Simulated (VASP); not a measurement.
## Geometry relaxation, with input and output: MoN₂ (part 3 of 4)

The same run, continued: MoN₂ (3 atoms in the cell); Kohn-Sham DFT of a periodic cell, PBE with D3(BJ), VASP PAW PBE potentials, recommended, no spin polarisation (VASP 6.6.1); cutoff 200 eV, 12×12×12 k-mesh, Gaussian smearing of 0.02 eV. 

Geometry of the input (Å; fractional positions):
```
1.3431  0.7754  4.1300
-1.3431  0.7754  4.1300
0.0000  -1.5509  4.1300
Mo 0.9965  0.9965  0.9965
N  0.2327  0.2327  0.2327
N  0.4308  0.4308  0.4308
```

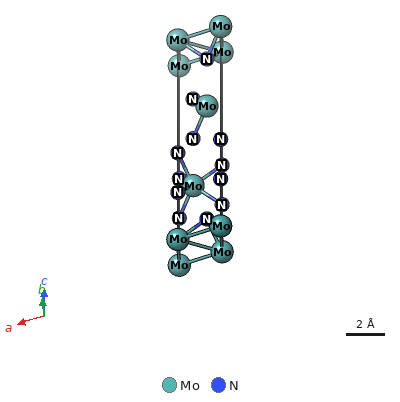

Figure 1. The starting structure (ball-and-stick view of the cell 3 times as large as that of the calculation, set on its symmetry axes, seen at an oblique angle).

Parts of OUTCAR, continued:
```
  length of vectors
     4.411639965  4.411639965  4.411639966     0.437371814  0.437371814  0.437371814

  position of ions in fractional coordinates (direct lattice)
     0.996494979  0.996494979  0.996494979
     0.232679316  0.232679316  0.232679316
     0.430825705  0.430825705  0.430825705

  ion indices of the primitive-cell ions
   primitive index   ion index
                 1           1
                 2           2
                 3           3

----------------------------------------------------------------------------------------

 KPOINTS: k-points

Automatic generation of k-mesh.
 Grid dimensions read from file:
 generate k-points for:   12   12   12

 Generating k-lattice:

  Cartesian coordinates                     Fractional coordinates (reciprocal lattice)
     0.031022515  0.017910857  0.006725774     0.083333333 -0.000000000 -0.000000000
    -0.031022515  0.017910857  0.006725774    -0.000000000  0.083333333 -0.000000000
     0.000000000 -0.035821715  0.006725774     0.000000000  0.000000000  0.083333333

  Length of vectors
     0.036447651  0.036447651  0.036447651

  Shift w.r.t. Gamma in fractional coordinates (k-lattice)
     0.000000000  0.000000000  0.000000000

 Subroutine IBZKPT returns following result:
 ===========================================

 Found    189 irreducible k-points:

 Following reciprocal coordinates:
            Coordinates               Weight
  0.000000  0.000000  0.000000      1.000000
  0.083333 -0.000000  0.000000      6.000000
  0.166667 -0.000000  0.000000      6.000000
  0.250000 -0.000000  0.000000      6.000000
  0.333333 -0.000000  0.000000      6.000000
  0.416667 -0.000000  0.000000      6.000000
  0.500000 -0.000000  0.000000      3.000000
  0.083333  0.083333  0.000000      6.000000
  0.166667  0.083333  0.000000     12.000000
  0.250000  0.083333  0.000000     12.000000
  0.333333  0.083333  0.000000     12.000000
  0.416667  0.083333  0.000000     12.000000
  0.500000  0.083333  0.000000     12.000000
 -0.416667  0.083333 -0.000000     12.000000
 -0.333333  0.083333 -0.000000     12.000000
 -0.250000  0.083333 -0.000000     12.000000
 -0.166667  0.083333 -0.000000     12.000000
 -0.083333  0.083333  0.000000      6.000000
  0.166667  0.166667  0.000000      6.000000
  0.250000  0.166667  0.000000     12.000000
  0.333333  0.166667  0.000000     12.000000
  0.416667  0.166667  0.000000     12.000000
  0.500000  0.166667  0.000000     12.000000
 -0.416667  0.166667 -0.000000     12.000000
 [... further k-points ...]
   k-points           NKPTS =    189   k-points in BZ     NKDIM =    189   number of bands    NBANDS=     16
   number of dos      NEDOS =    301   number of ions     NIONS =      3
   total plane-waves  NPLWV =   8000
   dimension x,y,z NGX =    20 NGY =   20 NGZ =   20
   dimension x,y,z NGXF=    40 NGYF=   40 NGZF=   40
   ions per type =               1   2
   NGX,Y,Z   is equivalent  to a cutoff of   7.54,  7.54,  7.54 a.u.
   NGXF,Y,Z  is equivalent  to a cutoff of  15.07, 15.07, 15.07 a.u.
 SYSTEM =  unknown system
   PREC   = accura    normal or accurate (medium, high low for compatibility)
   ISTART =      0    job   : 0-new  1-cont  2-samecut
   ICHARG =      2    charge: 1-file 2-atom 10-const
   ISPIN  =      1    spin polarized calculation?
   LNONCOLLINEAR =      F non collinear calculations
   LSORBIT =      F    spin-orbit coupling
   LASPH  =      T    aspherical Exc in radial PAW
   ENCUT  =  200.0 eV  14.70 Ry    3.83 a.u.   5.09  5.09  5.09*2*pi/ulx,y,z
   NELM   =    100;   NELMIN=  2; NELMDL= -5     # of ELM steps
   EDIFF  = 0.1E-06   stopping-criterion for ELM
   LREAL  =      F    real-space projection
   EDIFFG = -.2E-02   stopping-criterion for IOM
   NSW    =     80    number of steps for IOM
   IBRION =      2    ionic relax: 0-MD 1-quasi-New 2-CG
   NFREE  =      1    steps in history (QN), initial steepest desc. (CG)
   ISIF   =      3    stress and relaxation
   ISYM   =      2    0-nonsym 1-usesym 2-fastsym
   POTIM  = 0.5000    time-step for ionic-motion
   TEBEG  =    0.0;   TEEND  =   0.0 temperature during run
   PSTRESS=    0.0 pullay stress
   NELECT =      24.0000    total number of electrons
   NUPDOWN=      -1.0000    fix difference up-down
   EMIN   =  10.00;   EMAX   =-10.00  energy-range for DOS
   EFERMI =   0.00;   METHOD = LEGACY
   ISMEAR =     0;   SIGMA  =   0.02  broadening in eV -4-tet -1-fermi 0-gaus
   EFERMI_NEDOS =   21; number of points for ismear=-14 and -15
   IALGO  =     68    algorithm
   IMIX   =      4    mixing-type and parameters
     AMIX     =   0.40;   BMIX     =  1.00
     AMIX_MAG =   1.60;   BMIX_MAG =  1.00
  volume/ion in A,a.u.               =       8.60        58.06
  Fermi-wavevector in a.u.,A,eV,Ry     =   1.597922  3.019634 34.740481  2.553353
  Thomas-Fermi vector in A             =   2.695452
   LORBIT       =      0    0 simple, 1 ext, 2 COOP (PROOUT), +10 PAW based schemes
   GGA     = PE    functional components
   LHFCALC =     F    Hartree Fock is set to
   AEXX    =    0.0000 exact exchange contribution
   IVDW    =    12    specifies the selected vdW correction
   LEPSILON=     F    determine dielectric tensor
   LRPA    =     F    only Hartree local field effects (RPA)
 conjugate gradient relaxation of ions
 non-spin polarized calculation
 RMM-DIIS sequential band-by-band and
 Gauss-broadening in eV      SIGMA  =   0.02
  energy-cutoff  :      200.00
  volume of cell :       25.81
 maximum number of plane-waves:       173
   NGX = 11   NGY = 11   NGZ = 11

--------------------------------------- Ionic step        1  -------------------------------------------

 number of electron      23.9999996 magnetization

 Free energy of the ion-electron system (eV)
  ---------------------------------------------------
  ext. energy  EPLUGINS =         0.00000000
  ---------------------------------------------------
  free energy    TOTEN  =       -25.05439165 eV

  energy without entropy =      -25.05369455  energy(sigma->0) =      -25.05404310

------------------------ aborting loop because EDIFF is reached ----------------------------------------

 Edisp (eV)   -1.12395

 E8    (eV) :    -0.4385

  FORCE on cell =-STRESS in cart. coord.  units (eV):
  Direction    XX          YY          ZZ          XY          YZ          ZX
  --------------------------------------------------------------------------------------
  -------------------------------------------------------------------------------------
  Total     -11.64035   -11.64035   -17.25300     0.00000     0.00000     0.00000
  in kB    -722.61520  -722.61520 -1071.04015     0.00000     0.00000     0.00000
  external pressure =     -838.76 kB  Pullay stress =        0.00 kB

 VOLUME and BASIS-vectors are now :
 -----------------------------------------------------------------------------
  energy-cutoff  :      200.00
  volume of cell :       25.81
      direct lattice vectors                 reciprocal lattice vectors
     1.343110540  0.775445229  4.130049147     0.372270178  0.214930288  0.080709290
    -1.343110540  0.775445229  4.130049147    -0.372270178  0.214930288  0.080709290
     0.000000000 -1.550890465  4.130049147     0.000000000 -0.429860575  0.080709290

 POSITION                                       TOTAL-FORCE (eV/Angst)
 -----------------------------------------------------------------------------------
      0.00000     -0.00000     12.34672         0.000000     -0.000000      0.169147
      0.00000     -0.00000      2.88293         0.000000      0.000000     -0.429456
      0.00000     -0.00000      5.33799         0.000000     -0.000000      0.260309
 -----------------------------------------------------------------------------------
    total drift:                                0.000000     -0.000001     -0.000176

  FREE ENERGIE OF THE ION-ELECTRON SYSTEM (eV)
  ---------------------------------------------------
  free  energy   TOTEN  =       -26.1783383900 eV

  energy  without entropy=      -26.1776412908  energy(sigma->0) =      -26.17798984

--------------------------------------- Ionic step        2  -------------------------------------------

 number of electron      23.9999999 magnetization

------------------------ aborting loop because EDIFF is reached ----------------------------------------

 Edisp (eV)   -2.38200

 E8    (eV) :    -0.9326

  FORCE on cell =-STRESS in cart. coord.  units (eV):
  Direction    XX          YY          ZZ          XY          YZ          ZX
  --------------------------------------------------------------------------------------
  -------------------------------------------------------------------------------------
  Total     115.37071   115.37071   109.31212     0.00000    -0.00000     0.00000
  in kB   15003.19434 15003.19433 14215.31396     0.00000    -0.00000     0.00000
  external pressure =    14740.57 kB  Pullay stress =        0.00 kB

 VOLUME and BASIS-vectors are now :
 -----------------------------------------------------------------------------
  energy-cutoff  :      200.00
  volume of cell :       12.32
      direct lattice vectors                 reciprocal lattice vectors
     1.091697638  0.630291924  2.984194097     0.458002273  0.264427736  0.111699616
    -1.091697638  0.630291924  2.984194097    -0.458002273  0.264427736  0.111699616
     0.000000000 -1.260583852  2.984194097     0.000000000 -0.528855472  0.111699615

 POSITION                                       TOTAL-FORCE (eV/Angst)
 -----------------------------------------------------------------------------------
      0.00000     -0.00000      8.92710         0.000000     -0.000000      2.626834
      0.00000     -0.00000      2.06811         0.000000      0.000000    -32.632839
      0.00000     -0.00000      3.86608         0.000000     -0.000000     30.006005
 -----------------------------------------------------------------------------------
    total drift:                                0.000000     -0.000000      0.000198

  FREE ENERGIE OF THE ION-ELECTRON SYSTEM (eV)
  ---------------------------------------------------
  free  energy   TOTEN  =         5.3568707974 eV

  energy  without entropy=        5.3572338798  energy(sigma->0) =        5.35705234

--------------------------------------- Ionic step        3  -------------------------------------------

 number of electron      24.0000013 magnetization

------------------------ aborting loop EDIFF was not reached (unconverged)  ----------------------------

 Edisp (eV)   -1.21545

 E8    (eV) :    -0.4753

  FORCE on cell =-STRESS in cart. coord.  units (eV):
  Direction    XX          YY          ZZ          XY          YZ          ZX
  --------------------------------------------------------------------------------------
  -------------------------------------------------------------------------------------
  Total      -1.12732    -1.12732    -5.58132     0.00000     0.00000     0.00000
  in kB     -75.40456   -75.40456  -373.32686     0.00000     0.00000     0.00000
  external pressure =     -174.71 kB  Pullay stress =        0.00 kB

 VOLUME and BASIS-vectors are now :
 -----------------------------------------------------------------------------
  energy-cutoff  :      200.00
  volume of cell :       23.95
      direct lattice vectors                 reciprocal lattice vectors
     1.314694276  0.759039091  4.000537415     0.380316557  0.219575867  0.083322139
    -1.314694276  0.759039091  4.000537415    -0.380316557  0.219575867  0.083322139
     0.000000000 -1.518078189  4.000537415     0.000000000 -0.439151733  0.083322138

 POSITION                                       TOTAL-FORCE (eV/Angst)
 -----------------------------------------------------------------------------------
      0.00000     -0.00000     11.95775         0.000000     -0.000000      0.369794
      0.00000     -0.00000      2.79709         0.000000      0.000000     -2.321217
      0.00000     -0.00000      5.16784         0.000000     -0.000000      1.951423
 -----------------------------------------------------------------------------------
    total drift:                               -0.000000     -0.000000      0.000329

  FREE ENERGIE OF THE ION-ELECTRON SYSTEM (eV)
  ---------------------------------------------------
  free  energy   TOTEN  =       -26.5732903397 eV

  energy  without entropy=      -26.5727196798  energy(sigma->0) =      -26.57300501

[... ionic steps 4 to 20 ...]

--------------------------------------- Ionic step       21  -------------------------------------------

 number of electron      23.9999997 magnetization

------------------------ aborting loop because EDIFF is reached ----------------------------------------

 Edisp (eV)   -1.28803

 E8    (eV) :    -0.5047

  FORCE on cell =-STRESS in cart. coord.  units (eV):
  Direction    XX          YY          ZZ          XY          YZ          ZX
  --------------------------------------------------------------------------------------
  -------------------------------------------------------------------------------------
  Total       0.02537     0.02537     0.02328     0.00000    -0.00000     0.00000
  in kB       1.79225     1.79225     1.64470     0.00000    -0.00000     0.00000
  external pressure =        1.74 kB  Pullay stress =        0.00 kB

 VOLUME and BASIS-vectors are now :
 -----------------------------------------------------------------------------
  energy-cutoff  :      200.00
  volume of cell :       22.68
      direct lattice vectors                 reciprocal lattice vectors
     1.308413148  0.755412680  3.824351567     0.382142293  0.220629956  0.087160746
    -1.308413148  0.755412680  3.824351567    -0.382142293  0.220629956  0.087160746
     0.000000000 -1.510825367  3.824351567     0.000000000 -0.441259911  0.087160745

 POSITION                                       TOTAL-FORCE (eV/Angst)
 -----------------------------------------------------------------------------------
      0.00000     -0.00000     11.44481        -0.000000      0.000000     -0.000014
      0.00000     -0.00000      2.56798        -0.000000      0.000000     -0.002131
      0.00000     -0.00000      5.03249         0.000000     -0.000000      0.002145
 -----------------------------------------------------------------------------------
    total drift:                               -0.000000     -0.000000      0.001100

  FREE ENERGIE OF THE ION-ELECTRON SYSTEM (eV)
  ---------------------------------------------------
  free  energy   TOTEN  =       -27.1648096894 eV

  energy  without entropy=      -27.1643121407  energy(sigma->0) =      -27.16456092

--------------------------------------- Ionic step       22  -------------------------------------------

 number of electron      23.9999997 magnetization

------------------------ aborting loop because EDIFF is reached ----------------------------------------

 Edisp (eV)   -1.28715

 E8    (eV) :    -0.5043

  FORCE on cell =-STRESS in cart. coord.  units (eV):
  Direction    XX          YY          ZZ          XY          YZ          ZX
  --------------------------------------------------------------------------------------
  -------------------------------------------------------------------------------------
  Total      -0.05790    -0.05790    -0.06023     0.00000     0.00000     0.00000
  in kB      -4.08721    -4.08721    -4.25237     0.00000     0.00000     0.00000
  external pressure =       -4.14 kB  Pullay stress =        0.00 kB

 VOLUME and BASIS-vectors are now :
```

Timing: the PBE+D3(BJ) cell relaxation behind this (3 atoms in its input) took 11 min on one MPI rank of Intel Xeon Platinum 8259CL (Skylake/Cascade Lake). Launch command: `mpirun -np 1 vasp_std > vasp.out`. The host was shared with other jobs.

In VASP's log, the TOTEN of an electronic step leaves out the dispersion correction, which the final TOTEN includes.

A closer look at the VASP input:

A setting needs another look in the VASP run above. ENCUT = 200 eV lies below the default cutoff (ENMAX) of the N potential. An incomplete basis shows most in the stress, where it acts as a false pressure (Pulay stress), and so also in a relaxed cell. The usual choice for stresses is about 1.3 times the largest ENMAX.

So the calculation was run again with this line in the INCAR, all else as before:

```
ENCUT = 520
```

|  | first run | second run |
| --- | --- | --- |
| relaxed volume per atom (Å³) | 7.56 | 10.43 |
| relaxed length of the first cell vector (Å) | 4.112 | 4.256 |

With the change the relaxed volume per atom grows by 2.87 Å³ (38 %). As far as this setting goes, the second run's values are the better ones. But the second run ends far from its input cell, whose plane waves it kept, so it should be relaxed again from there. The other settings and the input cell are as before, and weren't tested. The cell's angles change too, so the two relaxations may have reached different minima.

Both runs used VASP 6.6.1, the later one in a build with local bug fixes that don't change this comparison. The second took 95 min on one core of an Intel Xeon Platinum 8375C, on a shared host.
